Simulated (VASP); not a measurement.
# Si3C: geometry relaxation (part 2 of 6)

Si3C (interface cell, 16 atoms in the cell); Kohn-Sham DFT of a periodic cell, LDA, VASP PAW LDA potentials, recommended, no spin polarisation (VASP 6.6.1); cutoff 220 eV, 3×2×1 k-mesh, Gaussian smearing of 0.05 eV. 

Geometry of the input (Å; fractional positions):
```
3.4640  0.0000  0.0000
0.0000  4.8988  0.0000
0.0000  0.0000  14.0822
Si 0.0000  0.0000  0.0000
Si 0.5000  0.5000  0.1551
Si -0.0000  0.2500  0.1551
Si 0.5000  0.7500  -0.0000
Si -0.0000  0.0000  0.3102
Si 0.5000  0.5000  0.4653
Si -0.0000  0.2500  0.4653
Si 0.5000  0.7500  0.3102
Si -0.0000  0.0000  0.6204
Si 0.5000  0.5000  0.7153
Si -0.0000  0.0000  0.8102
Si 0.5000  0.5000  0.9051
C  -0.0000  0.2500  0.7153
C  0.5000  0.7500  0.6204
C  -0.0000  0.2500  0.9051
C  0.5000  0.7500  0.8102
```

### OSZICAR, continued
```
RMM:   5    -0.108478675984E+03   -0.59100E-06   -0.13458E-05   362   0.142E-02    0.346E-03
RMM:   6    -0.108478676177E+03   -0.19287E-06   -0.27063E-06   251   0.626E-03
  17 F= -.10847868E+03 E0= -.10847868E+03  d E =-.132524E-01
       N       E                     dE             d eps       ncg     rms          rms(c)
DAV:   1    -0.108487593193E+03   -0.89172E-02   -0.58170E-01   352   0.333E+00    0.265E-01
RMM:   2    -0.108488066435E+03   -0.47324E-03   -0.11655E-02   352   0.450E-01    0.110E-01
RMM:   3    -0.108487966249E+03    0.10019E-03   -0.18465E-03   352   0.176E-01    0.532E-02
RMM:   4    -0.108487953557E+03    0.12691E-04   -0.39802E-04   357   0.738E-02    0.202E-02
RMM:   5    -0.108487957256E+03   -0.36987E-05   -0.65494E-05   371   0.297E-02    0.730E-03
RMM:   6    -0.108487958044E+03   -0.78800E-06   -0.11216E-05   352   0.125E-02    0.259E-03
RMM:   7    -0.108487958186E+03   -0.14225E-06   -0.19581E-06   239   0.529E-03
  18 F= -.10848796E+03 E0= -.10848796E+03  d E =-.928201E-02
       N       E                     dE             d eps       ncg     rms          rms(c)
DAV:   1    -0.108490430534E+03   -0.24725E-02   -0.49303E-01   360   0.307E+00    0.244E-01
RMM:   2    -0.108490828214E+03   -0.39768E-03   -0.98842E-03   352   0.414E-01    0.101E-01
RMM:   3    -0.108490742195E+03    0.86020E-04   -0.15653E-03   352   0.162E-01    0.492E-02
RMM:   4    -0.108490730910E+03    0.11285E-04   -0.33702E-04   356   0.681E-02    0.190E-02
RMM:   5    -0.108490733987E+03   -0.30770E-05   -0.55918E-05   370   0.276E-02    0.689E-03
RMM:   6    -0.108490734686E+03   -0.69842E-06   -0.99544E-06   345   0.117E-02
  19 F= -.10849073E+03 E0= -.10849073E+03  d E =-.120585E-01
       N       E                     dE             d eps       ncg     rms          rms(c)
DAV:   1    -0.108496906705E+03   -0.61727E-02   -0.38072E-01   352   0.259E+00    0.220E-01
RMM:   2    -0.108497386801E+03   -0.48010E-03   -0.10270E-02   352   0.424E-01    0.106E-01
RMM:   3    -0.108497345048E+03    0.41753E-04   -0.17750E-03   354   0.171E-01    0.518E-02
RMM:   4    -0.108497347016E+03   -0.19678E-05   -0.33167E-04   358   0.704E-02    0.194E-02
RMM:   5    -0.108497350036E+03   -0.30200E-05   -0.54897E-05   365   0.290E-02    0.738E-03
RMM:   6    -0.108497351024E+03   -0.98843E-06   -0.12212E-05   352   0.127E-02    0.330E-03
RMM:   7    -0.108497351172E+03   -0.14714E-06   -0.23184E-06   243   0.570E-03
  20 F= -.10849735E+03 E0= -.10849735E+03  d E =-.661649E-02
       N       E                     dE             d eps       ncg     rms          rms(c)
DAV:   1    -0.108497788575E+03   -0.43755E-03   -0.45911E-02   376   0.899E-01    0.766E-02
RMM:   2    -0.108497846492E+03   -0.57916E-04   -0.12448E-03   352   0.148E-01    0.368E-02
RMM:   3    -0.108497841448E+03    0.50438E-05   -0.21660E-04   354   0.595E-02    0.179E-02
RMM:   4    -0.108497841783E+03   -0.33569E-06   -0.40946E-05   358   0.246E-02    0.677E-03
RMM:   5    -0.108497842131E+03   -0.34717E-06   -0.65810E-06   330   0.101E-02
  21 F= -.10849784E+03 E0= -.10849784E+03  d E =-.710745E-02
       N       E                     dE             d eps       ncg     rms          rms(c)
DAV:   1    -0.108500448156E+03   -0.26064E-02   -0.21102E-01   352   0.197E+00    0.178E-01
RMM:   2    -0.108500652351E+03   -0.20419E-03   -0.53049E-03   352   0.307E-01    0.748E-02
RMM:   3    -0.108500650141E+03    0.22103E-05   -0.94597E-04   354   0.124E-01    0.394E-02
RMM:   4    -0.108500653493E+03   -0.33525E-05   -0.17415E-04   360   0.504E-02    0.155E-02
RMM:   5    -0.108500654432E+03   -0.93854E-06   -0.28396E-05   366   0.212E-02    0.480E-03
RMM:   6    -0.108500654847E+03   -0.41492E-06   -0.55497E-06   308   0.913E-03
  22 F= -.10850065E+03 E0= -.10850065E+03  d E =-.281272E-02
       N       E                     dE             d eps       ncg     rms          rms(c)
DAV:   1    -0.108500655197E+03   -0.76562E-06   -0.30203E-05   408   0.237E-02    0.219E-03
RMM:   2    -0.108500655219E+03   -0.21613E-07   -0.69554E-07   212   0.349E-03
  23 F= -.10850066E+03 E0= -.10850066E+03  d E =-.281309E-02
       N       E                     dE             d eps       ncg     rms          rms(c)
DAV:   1    -0.108501696838E+03   -0.10416E-02   -0.85928E-02   360   0.127E+00    0.982E-02
RMM:   2    -0.108501804364E+03   -0.10753E-03   -0.18971E-03   352   0.182E-01    0.394E-02
RMM:   3    -0.108501798087E+03    0.62771E-05   -0.29218E-04   356   0.704E-02    0.199E-02
RMM:   4    -0.108501796445E+03    0.16421E-05   -0.54577E-05   356   0.284E-02    0.830E-03
RMM:   5    -0.108501797035E+03   -0.58975E-06   -0.95356E-06   356   0.115E-02
  24 F= -.10850180E+03 E0= -.10850180E+03  d E =-.114182E-02
       N       E                     dE             d eps       ncg     rms          rms(c)
DAV:   1    -0.108501925084E+03   -0.12864E-03   -0.23935E-02   368   0.669E-01    0.522E-02
RMM:   2    -0.108501956449E+03   -0.31365E-04   -0.54037E-04   352   0.967E-02    0.208E-02
RMM:   3    -0.108501955352E+03    0.10970E-05   -0.86182E-05   357   0.377E-02    0.106E-02
RMM:   4    -0.108501954948E+03    0.40415E-06   -0.15491E-05   353   0.152E-02    0.446E-03
RMM:   5    -0.108501955123E+03   -0.17504E-06   -0.28576E-06   254   0.628E-03
  25 F= -.10850196E+03 E0= -.10850196E+03  d E =-.129990E-02
       N       E                     dE             d eps       ncg     rms          rms(c)
DAV:   1    -0.108502625493E+03   -0.67054E-03   -0.84626E-02   360   0.125E+00    0.112E-01
RMM:   2    -0.108502715418E+03   -0.89925E-04   -0.21384E-03   352   0.196E-01    0.485E-02
RMM:   3    -0.108502695717E+03    0.19701E-04   -0.32810E-04   355   0.752E-02    0.232E-02
RMM:   4    -0.108502692584E+03    0.31329E-05   -0.69135E-05   356   0.311E-02    0.891E-03
RMM:   5    -0.108502693032E+03   -0.44805E-06   -0.10573E-05   358   0.124E-02    0.409E-03
RMM:   6    -0.108502693144E+03   -0.11152E-06   -0.20560E-06   237   0.543E-03
  26 F= -.10850269E+03 E0= -.10850269E+03  d E =-.738020E-03
       N       E                     dE             d eps       ncg     rms          rms(c)
DAV:   1    -0.108502696520E+03   -0.34880E-05   -0.41618E-04   432   0.875E-02    0.796E-03
RMM:   2    -0.108502697008E+03   -0.48742E-06   -0.10808E-05   348   0.139E-02    0.339E-03
RMM:   3    -0.108502696934E+03    0.73710E-07   -0.17399E-06   213   0.540E-03
  27 F= -.10850270E+03 E0= -.10850270E+03  d E =-.741811E-03
       N       E                     dE             d eps       ncg     rms          rms(c)
DAV:   1    -0.108503083898E+03   -0.38689E-03   -0.40844E-02   360   0.872E-01    0.680E-02
RMM:   2    -0.108503112995E+03   -0.29097E-04   -0.85991E-04   352   0.122E-01    0.292E-02
RMM:   3    -0.108503106491E+03    0.65032E-05   -0.14440E-04   355   0.483E-02    0.142E-02
RMM:   4    -0.108503105833E+03    0.65805E-06   -0.28173E-05   357   0.201E-02    0.581E-03
RMM:   5    -0.108503106045E+03   -0.21203E-06   -0.49450E-06   288   0.828E-03
  28 F= -.10850311E+03 E0= -.10850311E+03  d E =-.409111E-03
       N       E                     dE             d eps       ncg     rms          rms(c)
DAV:   1    -0.108503117164E+03   -0.11331E-04   -0.14127E-03   400   0.162E-01    0.127E-02
RMM:   2    -0.108503118309E+03   -0.11449E-05   -0.31012E-05   352   0.232E-02    0.539E-03
RMM:   3    -0.108503118156E+03    0.15306E-06   -0.54313E-06   313   0.928E-03
  29 F= -.10850312E+03 E0= -.10850312E+03  d E =-.421222E-03
       N       E                     dE             d eps       ncg     rms          rms(c)
DAV:   1    -0.108503297735E+03   -0.17943E-03   -0.12463E-02   360   0.484E-01    0.443E-02
RMM:   2    -0.108503308982E+03   -0.11247E-04   -0.27279E-04   352   0.695E-02    0.173E-02
RMM:   3    -0.108503307929E+03    0.10535E-05   -0.43962E-05   354   0.275E-02    0.840E-03
RMM:   4    -0.108503308091E+03   -0.16196E-06   -0.92565E-06   355   0.112E-02
  30 F= -.10850331E+03 E0= -.10850331E+03  d E =-.189935E-03
       N       E                     dE             d eps       ncg     rms          rms(c)
DAV:   1    -0.108503316401E+03   -0.84729E-05   -0.82417E-04   416   0.125E-01    0.114E-02
RMM:   2    -0.108503317288E+03   -0.88655E-06   -0.19138E-05   352   0.185E-02    0.453E-03
RMM:   3    -0.108503317272E+03    0.15522E-07   -0.31413E-06   258   0.729E-03
  31 F= -.10850332E+03 E0= -.10850332E+03  d E =-.199117E-03
       N       E                     dE             d eps       ncg     rms          rms(c)
DAV:   1    -0.108503403263E+03   -0.85975E-04   -0.14852E-02   352   0.532E-01    0.410E-02
RMM:   2    -0.108503416744E+03   -0.13481E-04   -0.32020E-04   352   0.745E-02    0.180E-02
RMM:   3    -0.108503414353E+03    0.23911E-05   -0.53779E-05   354   0.293E-02    0.887E-03
RMM:   4    -0.108503414241E+03    0.11276E-06   -0.11024E-05   357   0.123E-02    0.347E-03
RMM:   5    -0.108503414315E+03   -0.74336E-07   -0.16124E-06   229   0.502E-03
  32 F= -.10850341E+03 E0= -.10850341E+03  d E =-.970425E-04
```

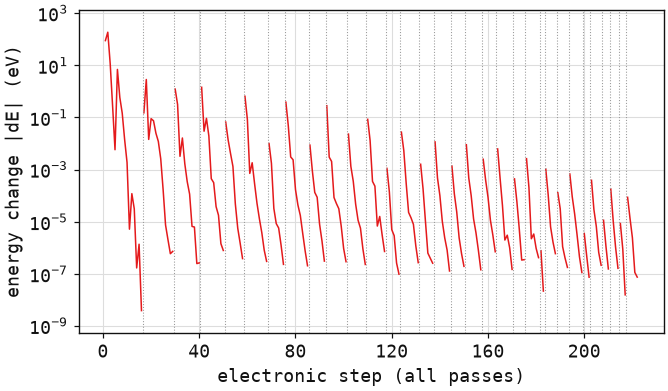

**Figure 1.** Convergence of the self-consistent field: energy change |dE| against the electronic step. Each stretch between dotted lines is the SCF of one geometry step of a relaxation. The 32 ionic steps take 2 to 16 electronic steps each. The density is held fixed in the first few steps, and dE rises again when its update begins.

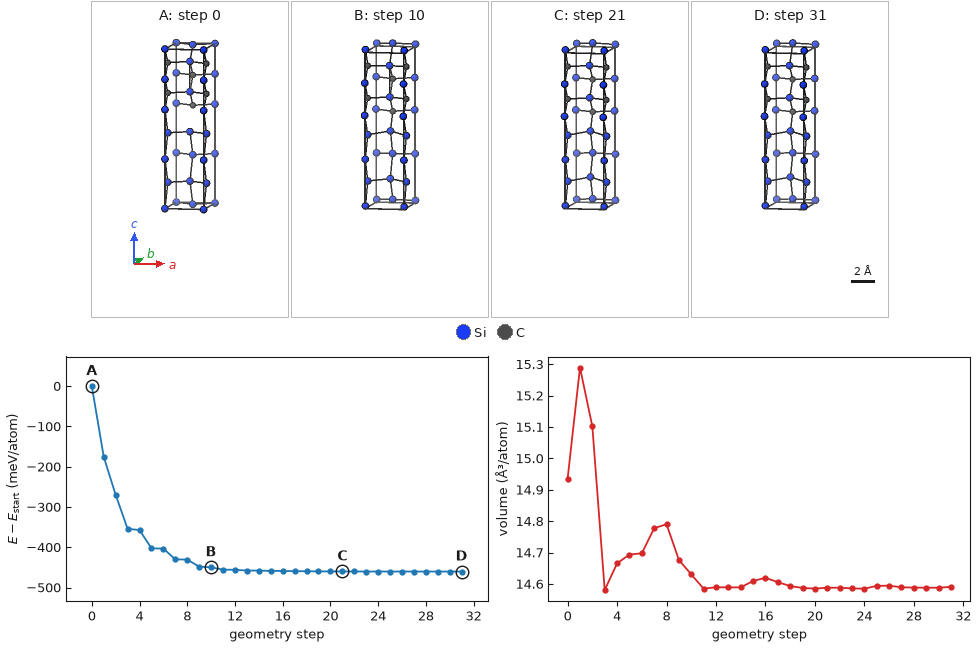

**Figure 2.** Frames of the relaxation (ball-and-stick view of the cell of the calculation, seen slightly off an axis) above the curves, on which the letters mark them (steps are counted from 0).

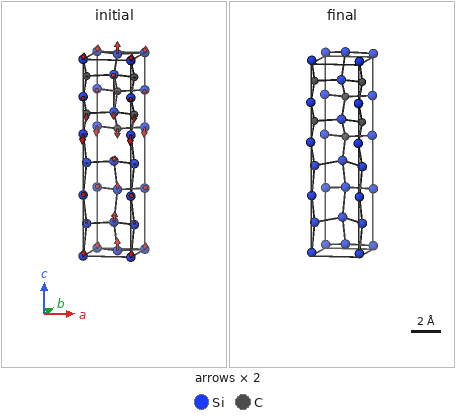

**Figure 3.** Before (left) and after (right) the relaxation, at one scale (ball-and-stick view of the cell of the calculation, seen slightly off an axis). The red arrows give the displacements (without the part carried along by the change of the cell), magnified 2 times. Over 31 geometry steps the energy falls by 460 meV per atom. Largest force component: 12 eV/Å at the start, 0.011 eV/Å at the end. The largest move relative to the cell is that of Si4, 0.47 Å. Largest moves by element: Si 0.47 Å, C 0.37 Å. The drawn cell changes as follows: a stays at 3.464 Å, b stays at 4.899 Å, c 14.082 → 13.757 Å (−2.3 %); the volume changes by −2.3 %. Distances before and after: Si6–C14 2.504 → 1.874 Å, Si4–Si12 1.813 → 2.307 Å, Si2–Si4 2.504 → 2.273 Å, Si1–Si3 2.504 → 2.289 Å. New near contacts form: Si6–C14 (2.50 → 1.87 Å). Among the angles that change: Si3–Si1–C15 108.2° → 120.8°, Si7–Si9–C13 108.2° → 97.6°, Si3–Si2–Si3 109.5° → 100.3°. (Atoms are counted from 1 in the order of the input.)

### Parts of OUTCAR
```
SYSTEM = Si3C
   PREC = Accurate
   ENCUT = 220
   EDIFF = 1E-6
   ISMEAR = 0
   LREAL = .FALSE.
   LASPH = .TRUE.
   NELM = 60
   ISIF = 3
   IBRION = 2
   NSW = 60
   EDIFFG = -0.02

 ion  position               nearest neighbor table
   1  0.000  0.000  0.000-  15 1.81   4 2.12   4 2.12   3 2.50  11 2.67
   2  0.500  0.500  0.155-   3 2.12   3 2.12   8 2.50   4 2.50
   3  0.000  0.250  0.155-   2 2.12   2 2.12   5 2.50   1 2.50
   4  0.500  0.750  0.000-  12 1.81   1 2.12   1 2.12   2 2.50
   5  0.000  0.000  0.310-   8 2.12   8 2.12   3 2.50   7 2.50
   6  0.500  0.500  0.465-   7 2.12   7 2.12  14 2.50   8 2.50
   7  0.000  0.250  0.465-   6 2.12   6 2.12   9 2.50   5 2.50
   8  0.500  0.750  0.310-   5 2.12   5 2.12   2 2.50   6 2.50
   9  0.000  0.000  0.620-  13 1.81  14 2.12  14 2.12   7 2.50  11 2.67
  10  0.500  0.500  0.715-  14 1.81  16 1.81  13 2.12  13 2.12  12 2.67
  11  0.000  0.000  0.810-  13 1.81  15 1.81  16 2.12  16 2.12   9 2.67   1 2.67
  12  0.500  0.500  0.905-   4 1.81  16 1.81  15 2.12  15 2.12  10 2.67
  13  0.000  0.250  0.715-   9 1.81  11 1.81  10 2.12  10 2.12
  14  0.500  0.750  0.620-  10 1.81   9 2.12   9 2.12   6 2.50
  15  0.000  0.250  0.905-   1 1.81  11 1.81  12 2.12  12 2.12
  16  0.500  0.750  0.810-  10 1.81  12 1.81  11 2.12  11 2.12

  LATTYP: Found a simple orthorhombic cell.
 ALAT       =     3.4640085065
 B/A-ratio  =     1.4142135624
 C/A-ratio  =     4.0653033464

  Lattice vectors:

 A1 = (   3.4640085065,   0.0000000000,   0.0000000000)
 A2 = (   0.0000000000,   4.8988478100,   0.0000000000)
 A3 = (   0.0000000000,   0.0000000000,  14.0822453736)

Analysis of symmetry for initial positions (statically):
=====================================================================
 Subroutine PRICEL returns:
 Original cell was already a primitive cell.

 Routine SETGRP: Setting up the symmetry group for a
 simple orthorhombic supercell.

 Subroutine GETGRP returns: Found  2 space group operations
 (whereof  2 operations were pure point group operations)
 out of a pool of  8 trial point group operations.

The static configuration has the point symmetry C_1h.

Analysis of symmetry for dynamics (positions and initial velocities):
=====================================================================
 Subroutine PRICEL returns:
 Original cell was already a primitive cell.

 Routine SETGRP: Setting up the symmetry group for a
 simple orthorhombic supercell.

 Subroutine GETGRP returns: Found  2 space group operations
 (whereof  2 operations were pure point group operations)
 out of a pool of  8 trial point group operations.

The dynamic configuration has the point symmetry C_1h.

 Subroutine INISYM returns: Found  2 space group operations
 (whereof  2 operations are pure point group operations),
 and found     1 'primitive' translations

----------------------------------------------------------------------------------------

                                     Primitive cell

  volume of cell :     238.9708

  direct lattice vectors                    reciprocal lattice vectors
     3.464008506  0.000000000  0.000000000     0.288682894  0.000000000  0.000000000
     0.000000000  4.898847810  0.000000000     0.000000000  0.204129632  0.000000000
     0.000000000  0.000000000 14.082245374     0.000000000  0.000000000  0.071011403

  length of vectors
     3.464008506  4.898847810 14.082245374     0.288682894  0.204129632  0.071011403

  position of ions in fractional coordinates (direct lattice)
     0.000000000  0.000000000  0.000000000
     0.500000000  0.500000000  0.155109352
     0.000000000  0.250000000  0.155109352
     0.500000000  0.750000000  0.000000000
     0.000000000  0.000000000  0.310218704
     0.500000000  0.500000000  0.465328056
     0.000000000  0.250000000  0.465328056
     0.500000000  0.750000000  0.310218704
     0.000000000  0.000000000  0.620437408
     0.500000000  0.500000000  0.715328056
     0.000000000  0.000000000  0.810218704
     0.500000000  0.500000000  0.905109352
     0.000000000  0.250000000  0.715328056
     0.500000000  0.750000000  0.620437408
     0.000000000  0.250000000  0.905109352
     0.500000000  0.750000000  0.810218704

  ion indices of the primitive-cell ions
   primitive index   ion index
                 1           1
                 2           2
                 3           3
                 4           4
                 5           5
                 6           6
                 7           7
                 8           8
                 9           9
                10          10
                11          11
                12          12
                13          13
                14          14
                15          15
                16          16

----------------------------------------------------------------------------------------

 KPOINTS: regular mesh

Automatic generation of k-mesh.
 Grid dimensions read from file:
 generate k-points for:    3    2    1

 Generating k-lattice:

  Cartesian coordinates                     Fractional coordinates (reciprocal lattice)
     0.096227631  0.000000000  0.000000000     0.333333333  0.000000000  0.000000000
     0.000000000  0.102064816  0.000000000     0.000000000  0.500000000  0.000000000
     0.000000000  0.000000000  0.071011403     0.000000000  0.000000000  1.000000000

  Length of vectors
     0.096227631  0.102064816  0.071011403

  Shift w.r.t. Gamma in fractional coordinates (k-lattice)
     0.000000000  0.000000000  0.000000000

 Subroutine IBZKPT returns following result:
 ===========================================

 Found      4 irreducible k-points:

 Following reciprocal coordinates:
            Coordinates               Weight
  0.000000  0.000000  0.000000      1.000000
  0.333333  0.000000  0.000000      2.000000
  0.000000  0.500000  0.000000      1.000000
  0.333333  0.500000  0.000000      2.000000
```

(Continued in part 3 of 6.)

Cost: the LDA cell relaxation behind this (16 atoms in its input) took 43 s on 8 MPI ranks of AMD EPYC 7R13 (Zen 3). The command was `mpirun -np 8 vasp_std > vasp.out`. The host was shared with other jobs, which can slow a run.

Follow-up:

There is a fault in the input of the VASP run above. ENCUT = 220 eV lies below the default cutoff (ENMAX) of the C potential. An incomplete basis shows most in the stress, where it acts as a false pressure (Pulay stress), and so also in a relaxed cell. The usual choice for stresses is about 1.3 times the largest ENMAX.

The run was repeated with this line in the INCAR, and nothing else changed:

```
ENCUT = 520
```

|  | first run | second run |
| --- | --- | --- |
| relaxed volume per atom (Å³) | 14.59 | 14.99 |
| relaxed length of the third cell vector (Å) | 13.757 | 14.132 |
| gap on the k mesh (eV) | 0.45 | 0.19 |

With the change the relaxed volume per atom grows by 0.40 Å³ (2.7 %) and the gap falls by 0.26 eV. As far as this setting goes, the second run's values are the better ones. The other settings and the input cell are as before, and weren't tested. The table's cell vectors are those of the input file, which needn't be the axes named or drawn above. Both runs hold part of the cell fixed (LATTICE_CONSTRAINTS).

Both runs used VASP 6.6.1, the later one in a build with local bug fixes that don't change this comparison. The second took 6.3 min on one core of an Intel Xeon 6975P-C, on a shared host.
